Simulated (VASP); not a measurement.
**TaAlO$_{3}$: geometry relaxation (part 5 of 5)**

Continued. System: TaAlO$_{3}$ (10 atoms in the cell). Method: Kohn-Sham DFT of a periodic cell, PBE, VASP PAW PBE potentials, recommended, no spin polarisation (VASP 6.6.1); cutoff 520 eV, 3×3×3 k-mesh, Gaussian smearing of 0.15 eV. The structure was made by a generator; it need not be a known phase.

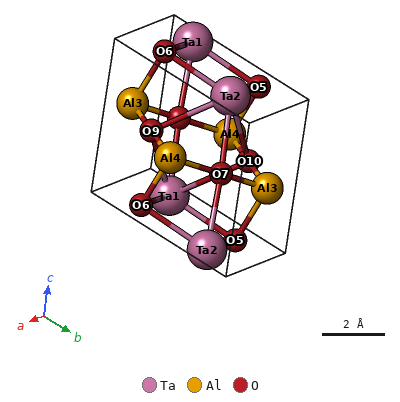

The geometry at step 5, counting from 0 (ball-and-stick view of the cell of the calculation, seen slightly off an axis; atoms are numbered from 1 in the order of the input).

## Parts of OUTCAR, continued
```
 k-point     4 :      -0.3333    0.3333    0.0000
  band No.  band energies     occupation
      1     -27.9499      2.00000
      2     -27.9421      2.00000
      3     -27.9402      2.00000
      4     -27.8817      2.00000
      5     -27.8782      2.00000
      6     -27.8740      2.00000
      7     -13.2078      2.00000
      8     -11.9809      2.00000
      9     -11.7385      2.00000
     10     -11.7339      2.00000
     11     -11.5766      2.00000
     12     -10.8464      2.00000
     13      -1.2785      2.00000
     14      -0.2516      2.00000
     15       0.1706      2.00000
     16       0.1867      2.00000
     17       0.5762      2.00000
     18       1.5304      2.00000
     19       1.5372      2.00000
     20       2.2671      2.00000
     21       2.5903      2.00000
     22       2.7306      2.00000
     23       3.2984      2.00000
     24       3.3106      2.00000
     25       3.7312      2.00000
     26       3.8191      2.00000
     27       3.8406      2.00000
     28       4.2984      2.00000
     29       4.3237      2.00000
     30       5.3375      2.00000
     31       8.3764      2.00000
     32       8.7113      1.96017
     33       9.1451      0.04190
     34       9.2072      0.00881
     35       9.4239      0.00000
     36      10.3598      0.00000
     37      10.4121      0.00000
     38      10.4262      0.00000

 k-point     5 :      -0.3333    0.3333    0.3333
  band No.  band energies     occupation
      1     -27.9605      2.00000
      2     -27.9322      2.00000
      3     -27.9294      2.00000
      4     -27.8893      2.00000
      5     -27.8869      2.00000
      6     -27.8728      2.00000
      7     -12.7029      2.00000
      8     -12.5691      2.00000
      9     -11.8786      2.00000
     10     -11.5444      2.00000
     11     -11.3038      2.00000
     12     -11.0968      2.00000
     13      -0.6405      2.00000
     14      -0.5510      2.00000
     15       0.4274      2.00000
     16       0.6976      2.00000
     17       0.7199      2.00000
     18       1.0883      2.00000
     19       1.4615      2.00000
     20       1.8623      2.00000
     21       2.2053      2.00000
     22       2.5589      2.00000
     23       2.7445      2.00000
     24       3.3370      2.00000
     25       3.4119      2.00000
     26       3.6463      2.00000
     27       3.8858      2.00000
     28       4.2318      2.00000
     29       4.2523      2.00000
     30       4.8536      2.00000
     31       8.8157      1.71608
     32       9.0069      0.46466
     33       9.7518      0.00000
     34       9.7694      0.00000
     35      10.0336      0.00000
     36      10.0394      0.00000
     37      10.2605      0.00000
     38      10.3433      0.00000

 k-point     6 :      -0.3333   -0.3333    0.3333
  band No.  band energies     occupation
      1     -27.9468      2.00000
      2     -27.9426      2.00000
      3     -27.9426      2.00000
      4     -27.8870      2.00000
      5     -27.8737      2.00000
      6     -27.8737      2.00000
      7     -13.2004      2.00000
      8     -11.9879      2.00000
      9     -11.7359      2.00000
     10     -11.7359      2.00000
     11     -11.5692      2.00000
     12     -10.8538      2.00000
     13      -1.2630      2.00000
     14      -0.2556      2.00000
     15       0.1758      2.00000
     16       0.1758      2.00000
     17       0.5735      2.00000
     18       1.5401      2.00000
     19       1.5401      2.00000
     20       2.2670      2.00000
     21       2.5797      2.00000
     22       2.7171      2.00000
     23       3.3008      2.00000
     24       3.3008      2.00000
     25       3.7268      2.00000
     26       3.8480      2.00000
     27       3.8480      2.00000
     28       4.2945      2.00000
     29       4.2945      2.00000
     30       5.2985      2.00000
     31       8.3835      2.00000
     32       8.7017      1.96814
     33       9.1378      0.04935
     34       9.2554      0.00211
     35       9.3885      0.00001
     36      10.4303      0.00000
     37      10.4317      0.00000
     38      10.4320      0.00000

------------------------ aborting loop because EDIFF is reached ----------------------------------------

  FORCE on cell =-STRESS in cart. coord.  units (eV):
  Direction    XX          YY          ZZ          XY          YZ          ZX
  --------------------------------------------------------------------------------------
  -------------------------------------------------------------------------------------
  Total       -0.0644863     -0.0644863      0.1588579      0.0000000      0.0000000      0.0000000
  in kB       -1.0671294     -1.0671294      2.6288077      0.0000000      0.0000000      0.0000000
  external PRESSURE =       0.1648496 kB  Pullay stress =       0.0000000 kB

 VOLUME and BASIS-vectors are now :
 -----------------------------------------------------------------------------
  energy-cutoff  :      520.00
  volume of cell :       96.82
      direct lattice vectors                 reciprocal lattice vectors
    -2.580553556  2.580553556  3.634753504     0.000000000  0.193756878  0.137560910
     2.580553556 -2.580553556  3.634753504     0.193756878  0.000000000  0.137560910
     2.580553556  2.580553556 -3.634753504     0.193756878  0.193756878  0.000000000

 POSITION                                       TOTAL-FORCE (eV/Angst)
 -----------------------------------------------------------------------------------
      0.00000      0.00000      1.81738         0.000000     -0.000000      0.000000
      0.00000      0.00000      5.45213         0.000000     -0.000000      0.000000
      0.00000      2.58055      0.00000        -0.000000     -0.000000      0.000000
      2.58055      0.00000      0.00000         0.000000     -0.000000      0.000000
      1.29158     -1.28898      3.63475        -0.038462     -0.038462      0.000000
      1.28898      3.86953     -0.00000         0.038462      0.038462      0.000000
      1.28898      1.29158      3.63475         0.038462     -0.038462     -0.000000
      1.29158      1.28898     -0.00000        -0.038462      0.038462     -0.000000
      0.00000      2.58055      1.81738        -0.000000     -0.000000      0.000000
      2.58055      0.00000      1.81738         0.000000     -0.000000      0.000000
 -----------------------------------------------------------------------------------
    total drift:                                0.000002     -0.000002     -0.000000

  FREE ENERGIE OF THE ION-ELECTRON SYSTEM (eV)
  ---------------------------------------------------
  free  energy   TOTEN  =       -77.8533217707 eV

  energy  without entropy=      -77.7452772599  energy(sigma->0) =      -77.79929952

 reached required accuracy - stopping structural energy minimisation
```

## CONTCAR
```
TaAlO3
   1.00000000000000
    -2.5805535560660129    2.5805535560660129    3.6347535036551135
     2.5805535560660129   -2.5805535560660129    3.6347535036551135
     2.5805535560660129    2.5805535560660129   -3.6347535036551135
  Ta              Al              O
     2     2     6
Direct
     0.2500000000000000    0.2500000000000000    0.0000000000000000
     0.7500000000000000    0.7500000000000000    0.0000000000000000
     0.5000000000000000    0.0000000000000000    0.5000000000000000
     0.0000000000000000    0.5000000000000000    0.5000000000000000
     0.2502518008979623    0.7502517908979613    0.0005035917959164
     0.7497482091020387    0.2497481991020377    0.9994964082040835
     0.7502517908979613    0.7497482091020387    0.5000000000000000
     0.2497481991020377    0.2502518008979622    0.5000000000000000
     0.7500000000000000    0.2500000000000000    0.5000000000000000
     0.2500000000000000    0.7500000000000000    0.5000000000000000

  0.00000000E+00  0.00000000E+00  0.00000000E+00
  0.00000000E+00  0.00000000E+00  0.00000000E+00
  0.00000000E+00  0.00000000E+00  0.00000000E+00
  0.00000000E+00  0.00000000E+00  0.00000000E+00
  0.00000000E+00  0.00000000E+00  0.00000000E+00
  0.00000000E+00  0.00000000E+00  0.00000000E+00
  0.00000000E+00  0.00000000E+00  0.00000000E+00
  0.00000000E+00  0.00000000E+00  0.00000000E+00
  0.00000000E+00  0.00000000E+00  0.00000000E+00
  0.00000000E+00  0.00000000E+00  0.00000000E+00
```

## Trajectory as extended XYZ (Å, eV, eV/Å), 11 frames, from step=0 to step=10
```
10
Lattice="-2.9999 2.9999 4.0914 2.9999 -2.9999 4.0914 2.9999 2.9999 -4.0914" Properties=species:S:1:pos:R:3:forces:R:3 step=0 energy=-62.23763
Ta    0.0000    0.0000    2.0457    0.0000   0.0000   0.0000
Ta    0.0000    0.0000    6.1371    0.0000   0.0000   0.0000
Al    0.0000    2.9999    0.0000    0.0000   0.0000   0.0000
Al    2.9999    0.0000    0.0000    0.0000   0.0000   0.0000
O     1.9352   -1.0647    4.0914   -8.5971  -8.5971   0.0000
O     1.0647    4.0645    0.0000    8.5971   8.5971   0.0000
O     1.0647    1.9352    4.0914    8.5971  -8.5971   0.0000
O     1.9352    1.0647    0.0000   -8.5971   8.5971   0.0000
O     0.0000    2.9999    2.0457    0.0000   0.0000   0.0000
O     2.9999    0.0000    2.0457    0.0000   0.0000   0.0000
10
Lattice="-3.0842 3.0842 3.6612 3.0842 -3.0842 3.6612 3.0842 3.0842 -3.6612" Properties=species:S:1:pos:R:3:forces:R:3 step=1 energy=-69.93906
Ta    0.0000    0.0000    1.8306    0.0000   0.0000   0.0000
Ta    0.0000    0.0000    5.4918    0.0000   0.0000   0.0000
Al    3.0842    0.0000    3.6612    0.0000   0.0000   0.0000
Al    3.0842    0.0000    0.0000    0.0000   0.0000   0.0000
O     1.5632   -1.5210    3.6612    0.0068   0.0068   0.0000
O     1.5210    4.6052    0.0000   -0.0068  -0.0068   0.0000
O     1.5210    1.5632    3.6612   -0.0068   0.0068   0.0000
O     1.5632    1.5210    0.0000    0.0068  -0.0068   0.0000
O     0.0000    3.0842    1.8306    0.0000   0.0000   0.0000
O     3.0842    0.0000    1.8306    0.0000   0.0000   0.0000
10
Lattice="-3.0875 3.0875 3.6443 3.0875 -3.0875 3.6443 3.0875 3.0875 -3.6443" Properties=species:S:1:pos:R:3:forces:R:3 step=2 energy=-71.11323
Ta    0.0000    0.0000    1.8221    0.0000   0.0000   0.0000
Ta    0.0000    0.0000    5.4664    0.0000   0.0000   0.0000
Al    0.0000    3.0875    0.0000    0.0000   0.0000   0.0000
Al    3.0875    0.0000    0.0000    0.0000   0.0000   0.0000
O     1.5485   -1.5390    3.6443    0.0049   0.0049   0.0000
O     1.5390    4.6265    0.0000   -0.0049  -0.0049   0.0000
O     1.5390    1.5485    3.6443   -0.0049   0.0049   0.0000
O     1.5485    1.5390    0.0000    0.0049  -0.0049   0.0000
O     0.0000    3.0875    1.8221    0.0000   0.0000   0.0000
O     3.0875    0.0000    1.8221    0.0000   0.0000   0.0000
10
Lattice="-2.6647 2.6647 2.9626 2.6647 -2.6647 2.9626 2.6647 2.6647 -2.9626" Properties=species:S:1:pos:R:3:forces:R:3 step=3 energy=-70.49436
Ta    0.0000    0.0000    1.4813    0.0000   0.0000   0.0000
Ta    0.0000    0.0000    4.4439    0.0000   0.0000   0.0000
Al    2.6647    0.0000    2.9626    0.0000   0.0000   0.0000
Al    2.6647    0.0000    0.0000    0.0000   0.0000   0.0000
O     3.8640    1.1994    0.0000    3.6939   3.6939   0.0000
O    -1.1994    1.4653    2.9626   -3.6939  -3.6939   0.0000
O     1.4653    1.1994    2.9626   -3.6939   3.6939   0.0000
O     1.1994    1.4653    0.0000    3.6939  -3.6939   0.0000
O     0.0000    2.6647    1.4813    0.0000   0.0000   0.0000
O     2.6647    0.0000    1.4813    0.0000   0.0000   0.0000
10
Lattice="-2.8574 2.8574 3.2733 2.8574 -2.8574 3.2733 2.8574 2.8574 -3.2733" Properties=species:S:1:pos:R:3:forces:R:3 step=4 energy=-75.89071
Ta    0.0000    0.0000    1.6366    0.0000   0.0000   0.0000
Ta    0.0000    0.0000    4.9099    0.0000   0.0000   0.0000
Al    0.0000    2.8574    0.0000    0.0000   0.0000   0.0000
Al    2.8574    0.0000    0.0000    0.0000   0.0000   0.0000
O     4.2211    1.3637    0.0000    0.6419   0.6419   0.0000
O    -1.3637    1.4937    3.2733   -0.6419  -0.6419   0.0000
O     1.4937    1.3637    3.2733   -0.6419   0.6419   0.0000
O     1.3637    1.4937    0.0000    0.6419  -0.6419   0.0000
O     0.0000    2.8574    1.6366    0.0000   0.0000   0.0000
O     2.8574    0.0000    1.6366    0.0000   0.0000   0.0000
10
Lattice="-2.8506 2.8506 3.2623 2.8506 -2.8506 3.2623 2.8506 2.8506 -3.2623" Properties=species:S:1:pos:R:3:forces:R:3 step=5 energy=-75.90147
Ta    0.0000    0.0000    1.6312    0.0000   0.0000   0.0000
Ta    0.0000    0.0000    4.8935    0.0000   0.0000   0.0000
Al    2.8506    0.0000    3.2623    0.0000   0.0000   0.0000
Al    2.8506    0.0000    0.0000    0.0000   0.0000   0.0000
O     4.2085    1.3579    0.0000    0.6944   0.6944   0.0000
O    -1.3579    1.4926    3.2623   -0.6944  -0.6944   0.0000
O     1.4926    1.3579    3.2623   -0.6944   0.6944   0.0000
O     1.3579    1.4926    0.0000    0.6944  -0.6944   0.0000
O     0.0000    2.8506    1.6312    0.0000   0.0000   0.0000
O     2.8506    0.0000    1.6312    0.0000   0.0000   0.0000
10
Lattice="-2.7030 2.7030 3.4072 2.7030 -2.7030 3.4072 2.7030 2.7030 -3.4072" Properties=species:S:1:pos:R:3:forces:R:3 step=6 energy=-77.27163
Ta    0.0000    0.0000    1.7036    0.0000   0.0000   0.0000
Ta    0.0000    0.0000    5.1108    0.0000   0.0000   0.0000
Al    0.0000    2.7030    0.0000    0.0000   0.0000   0.0000
Al    2.7030    0.0000    0.0000    0.0000   0.0000   0.0000
O     4.0185    1.3155    0.0000    0.6161   0.6161   0.0000
O    -1.3155    1.3875    3.4072   -0.6161  -0.6161   0.0000
O     1.3875    1.3155    3.4072   -0.6161   0.6161   0.0000
O     1.3155    1.3875    0.0000    0.6161  -0.6161   0.0000
O     0.0000    2.7030    1.7036    0.0000   0.0000   0.0000
O     2.7030    0.0000    1.7036    0.0000   0.0000   0.0000
10
Lattice="-2.5795 2.5795 3.5284 2.5795 -2.5795 3.5284 2.5795 2.5795 -3.5284" Properties=species:S:1:pos:R:3:forces:R:3 step=7 energy=-77.70302
Ta    0.0000    0.0000    1.7642    0.0000   0.0000   0.0000
Ta    0.0000    0.0000    5.2927    0.0000   0.0000   0.0000
Al    0.0000    2.5795    0.0000    0.0000   0.0000   0.0000
Al    2.5795    0.0000    0.0000    0.0000   0.0000   0.0000
O     3.8584    1.2788    0.0000    0.2957   0.2957   0.0000
O    -1.2788    1.3007    3.5284   -0.2957  -0.2957   0.0000
O     1.3007    1.2788    3.5284   -0.2957   0.2957   0.0000
O     1.2788    1.3007    0.0000    0.2957  -0.2957   0.0000
O     0.0000    2.5795    1.7642    0.0000   0.0000   0.0000
O     2.5795    0.0000    1.7642    0.0000   0.0000   0.0000
10
Lattice="-2.5988 2.5988 3.6887 2.5988 -2.5988 3.6887 2.5988 2.5988 -3.6887" Properties=species:S:1:pos:R:3:forces:R:3 step=8 energy=-77.75524
Ta    0.0000    0.0000    1.8443    0.0000   0.0000   0.0000
Ta    0.0000    0.0000    5.5330    0.0000   0.0000   0.0000
Al    0.0000    2.5988    0.0000    0.0000   0.0000   0.0000
Al    2.5988    0.0000    0.0000    0.0000   0.0000   0.0000
O     1.3093   -1.2896    3.6887   -0.2349  -0.2349   0.0000
O     1.2896    3.8884    0.0000    0.2349   0.2349   0.0000
O     1.2896    1.3093    3.6887    0.2349  -0.2349   0.0000
O     1.3093    1.2896    0.0000   -0.2349   0.2349   0.0000
O     0.0000    2.5988    1.8443    0.0000   0.0000   0.0000
O     2.5988    0.0000    1.8443    0.0000   0.0000   0.0000
10
Lattice="-2.5904 2.5904 3.6184 2.5904 -2.5904 3.6184 2.5904 2.5904 -3.6184" Properties=species:S:1:pos:R:3:forces:R:3 step=9 energy=-77.84864
Ta    0.0000    0.0000    1.8092    0.0000   0.0000   0.0000
Ta    0.0000    0.0000    5.4276    0.0000   0.0000   0.0000
Al    0.0000    2.5904    0.0000    0.0000   0.0000   0.0000
Al    2.5904    0.0000    0.0000    0.0000   0.0000   0.0000
O     1.2959   -1.2944    3.6184   -0.0172  -0.0172   0.0000
O     1.2944    3.8848    0.0000    0.0172   0.0172   0.0000
O     1.2944    1.2959    3.6184    0.0172  -0.0172   0.0000
O     1.2959    1.2944    0.0000   -0.0172   0.0172   0.0000
O     0.0000    2.5904    1.8092    0.0000   0.0000   0.0000
O     2.5904    0.0000    1.8092    0.0000   0.0000   0.0000
10
Lattice="-2.5806 2.5806 3.6348 2.5806 -2.5806 3.6348 2.5806 2.5806 -3.6348" Properties=species:S:1:pos:R:3:forces:R:3 step=10 energy=-77.85332
Ta    0.0000    0.0000    1.8174    0.0000   0.0000   0.0000
Ta    0.0000    0.0000    5.4521    0.0000   0.0000   0.0000
Al    0.0000    2.5806    0.0000    0.0000   0.0000   0.0000
Al    2.5806    0.0000    0.0000    0.0000   0.0000   0.0000
O     1.2916   -1.2890    3.6348   -0.0385  -0.0385   0.0000
O     1.2890    3.8695    0.0000    0.0385   0.0385   0.0000
O     1.2890    1.2916    3.6348    0.0385  -0.0385   0.0000
O     1.2916    1.2890    0.0000   -0.0385   0.0385   0.0000
O     0.0000    2.5806    1.8174    0.0000   0.0000   0.0000
O     2.5806    0.0000    1.8174    0.0000   0.0000   0.0000
```

The run was set up as follows.

## INCAR
```
ALGO = Fast
EDIFF = 1E-4
EDIFFG = -0.08
ENCUT = 520
GGA = PE
IBRION = 2
ISIF = 3
ISMEAR = 0
LASPH = T
LCHARG = F
LREAL = Auto
LWAVE = F
NELM = 60
NSW = 24
PREC = Normal
SIGMA = 0.15
```

## KPOINTS
```
k-points
0
Gamma
  3 3 3
```

## POSCAR
```
TaAlO3
1.0
   -2.9998884800      2.9998884800      4.0914150900
    2.9998884800     -2.9998884800      4.0914150900
    2.9998884800      2.9998884800     -4.0914150900
Ta Al O
2 2 6
Direct
    0.2500000000      0.2500000000      0.0000000000
    0.7500000000      0.7500000000      0.0000000000
    0.5000000000      0.0000000000      0.5000000000
    0.0000000000      0.5000000000      0.5000000000
    0.3225511500      0.8225511400      0.1451022900
    0.6774488600      0.1774488500      0.8548977100
    0.8225511400      0.6774488600      0.5000000000
    0.1774488500      0.3225511500      0.5000000000
    0.7500000000      0.2500000000      0.5000000000
    0.2500000000      0.7500000000      0.5000000000
```

Run as:
```bash
cat potpaw_PBE.64/Ta_pv/POTCAR potpaw_PBE.64/Al/POTCAR potpaw_PBE.64/O/POTCAR > POTCAR
mpirun -np 1 vasp_std > vasp.out
```

## Key numbers

| quantity | value |
| --- | --- |
| outcome | converged |
| space group (tolerance 0.01 Å) | I4/mcm (140) → P4/mmm (123) |
| electrons treated | 64 |
| free energy | −77.8533 eV |
| gap on the k-point mesh | none (metallic) |
| pressure | 0.02 GPa |
| final volume | 96.82 Å³ |
| largest force (length of the vector) at the end | 0.054 eV/Å |
| final cell | a = 5.151 Å, b = 5.151 Å, c = 5.151 Å, α = 119.87°, β = 119.87°, γ = 90.23° |
| hardware | 1 thread of Intel Xeon @ 2.50GHz (Skylake/Cascade Lake), 160 GiB of memory available, shared host |
| wall time | 11 min |
| peak memory | 0.23 GiB |

## Notes

Spin–orbit coupling is left out, which matters for Ta. The k-point mesh may be coarse for a cell of this size, so the results may not be converged. The volume changed by more than 5 % on the plane waves of the start, so the result carries a basis error; a second relaxation from the end is advised.

Refining the calculation:

The output of the VASP run above holds a warning:

```
Your highest band is occupied at some k-points! Unless you are
performing a calculation for an insulator or semiconductor, without
unoccupied bands, you have included TOO FEW BANDS!! Please increase
the parameter NBANDS in file INCAR to ensure that the highest band
is unoccupied at all k-points. It is always recommended to include
a few unoccupied bands to accelerate the convergence of
molecular-dynamics runs (even for insulators or semiconductors),
since the presence of unoccupied bands improves wavefunction
prediction and helps to suppress 'band-crossings'.
```

With 38 bands the highest one wasn't always empty. A run without an empty band can't tell whether further states should be occupied, and if they should, its results are off.

So the calculation was run again with this line in the INCAR, and nothing else changed:

```
NBANDS = 54
```

The warning no longer appears.

|  | first run | second run |
| --- | --- | --- |
| energy per atom, σ → 0 (eV) | -7.7799 | -7.7831 |
| relaxed volume per atom (Å³) | 9.68 | 9.67 |
| relaxed length of the first cell vector (Å) | 5.151 | 5.147 |

With the change the energy per atom falls by 0.0032 eV. As far as this setting goes, the second run's values are the better ones. But the second run ends far from its input cell, whose plane waves it kept, so it should be relaxed again from there. The other settings and the input cell are as before, and weren't tested.

Both runs used VASP 6.6.1, the later one in a build with local bug fixes that don't change this comparison. The second took 158 s on one core of an Intel Xeon 6975P-C, on a shared host.
